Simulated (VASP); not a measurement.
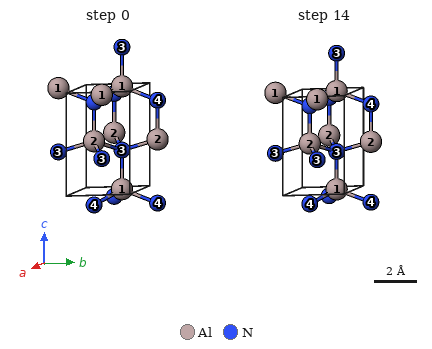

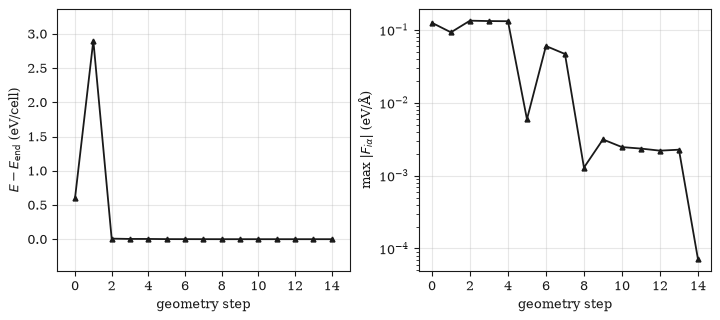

First and last geometry of a relaxation of crystalline AlN (set up in P6_3mc), with the history of the run. Style: ball-and-stick. Shown: the cell of the calculation, slightly off an axis.

The run lets cell and atoms move.

The calculation used Kohn-Sham DFT of a periodic cell, PBE, VASP PAW PBE potentials, recommended (VASP 6.6.1).

The input:
```
ALGO     = Fast           # electronic algorithm
EDIFF    = 1E-7           # SCF threshold, eV
EDIFFG   = -0.002         # ionic threshold
ENCUT    = 250            # plane-wave cutoff, eV
GGA      = PE             # functional
IBRION   = 2              # ionic algorithm
ISIF     = 3              # what is computed and relaxed
ISMEAR   = 0              # smearing method
LASPH    = True           # aspherical terms in the spheres
LCHARG   = False          # write CHGCAR
LREAL    = False          # projectors in reciprocal space
LWAVE    = False          # write WAVECAR
NELM     = 80             # most SCF steps
NSW      = 80             # ionic steps
PREC     = Accurate       # precision mode
SIGMA    = 0.02           # smearing width, eV
```

Command:
```bash
cat potpaw_PBE.64/Al/POTCAR potpaw_PBE.64/N/POTCAR > POTCAR
mpirun -np 1 vasp_std > vasp.out
```

Read the history and describe the run.

It converged. Over 14 geometry steps the energy falls by 0.597 eV per cell of the calculation. Largest force component: 0.13 eV/Å at the start, under 0.0001 eV/Å at the end. The pressure goes from −36.82 to 0.00 GPa. The largest moves relative to the cell, 0.011 Å, are those of Al1, Al2, N3 and N4. Al1 goes along −c. Largest moves by element: Al 0.011 Å, N 0.011 Å. Cell: a = b 3.113 → 2.997 Å (−3.7 %), c 4.981 → 4.759 Å (−4.5 %). Volume −11.4 %. Among the contacts that change: Al1–N4 1.894 → 1.816 Å, Al1–N3 1.893 → 1.830 Å. The space group stays P6_3mc (No. 186). At step 1 the optimiser overshot: the energy rose above the start, and later steps came back. The volume changes by over a tenth within one run on a fixed set of plane waves, so the end point should be relaxed again from the new cell.

| step | E − E(0), meV/atom | largest force component, eV/Å | pressure, GPa | volume, Å³/atom |
| --- | --- | --- | --- | --- |
| 0 | 0.00 | 0.1252 | -36.82 | 10.451 |
| 1 | 576.18 | 0.0926 | 135.39 | 7.223 |
| 2 | -147.34 | 0.1339 | -3.70 | 9.358 |
| 3 | -148.43 | 0.1322 | -0.62 | 9.278 |
| 4 | -148.46 | 0.1316 | 0.28 | 9.256 |
| 5 | -149.07 | 0.0059 | 0.26 | 9.253 |
| 6 | -149.16 | 0.0601 | 0.25 | 9.252 |
| 7 | -149.24 | 0.0467 | -0.38 | 9.265 |
| 8 | -149.34 | 0.0013 | -0.11 | 9.259 |
| 9 | -149.34 | 0.0031 | 0.10 | 9.254 |
| 10 | -149.34 | 0.0025 | 0.01 | 9.256 |
| 11 | -149.34 | 0.0024 | 0.01 | 9.256 |
| 12 | -149.34 | 0.0022 | -0.01 | 9.257 |
| 13 | -149.34 | 0.0023 | 0.00 | 9.256 |
| 14 | -149.34 | 0.0001 | 0.00 | 9.256 |

Timing: the PBE cell relaxation behind this (4 atoms in its input) took 81 s of wall time on one MPI rank of AMD EPYC 7R13 (Zen 3). The host was shared with other jobs, which can slow a run.

Follow-up:

A setting needs another look in the VASP run above. ENCUT = 250 eV lies below the default cutoff (ENMAX) of the N potential. An incomplete basis shows most in the stress, where it acts as a false pressure (Pulay stress), and so also in a relaxed cell. The usual choice for stresses is about 1.3 times the largest ENMAX.

So the calculation was run again with this line in the INCAR, and nothing else changed:

```
ENCUT = 520
```

|  | first run | second run |
| --- | --- | --- |
| relaxed volume per atom (Å³) | 9.26 | 10.63 |
| relaxed length of the first cell vector (Å) | 2.997 | 3.129 |
| relaxed length of the third cell vector (Å) | 4.759 | 5.016 |
| gap on the k mesh (eV) | 5.07 | 4.06 |

With the change the relaxed volume per atom grows by 1.37 Å³ (15 %) and the gap falls by 1.01 eV. As far as this setting goes, the second run's values are the better ones. The other settings and the input cell are as before, and weren't tested.

Both runs used VASP 6.6.1, the later one in a build with local bug fixes that don't change this comparison. The second took 80 s on one core of an Intel Xeon 6975P-C, on a shared host.
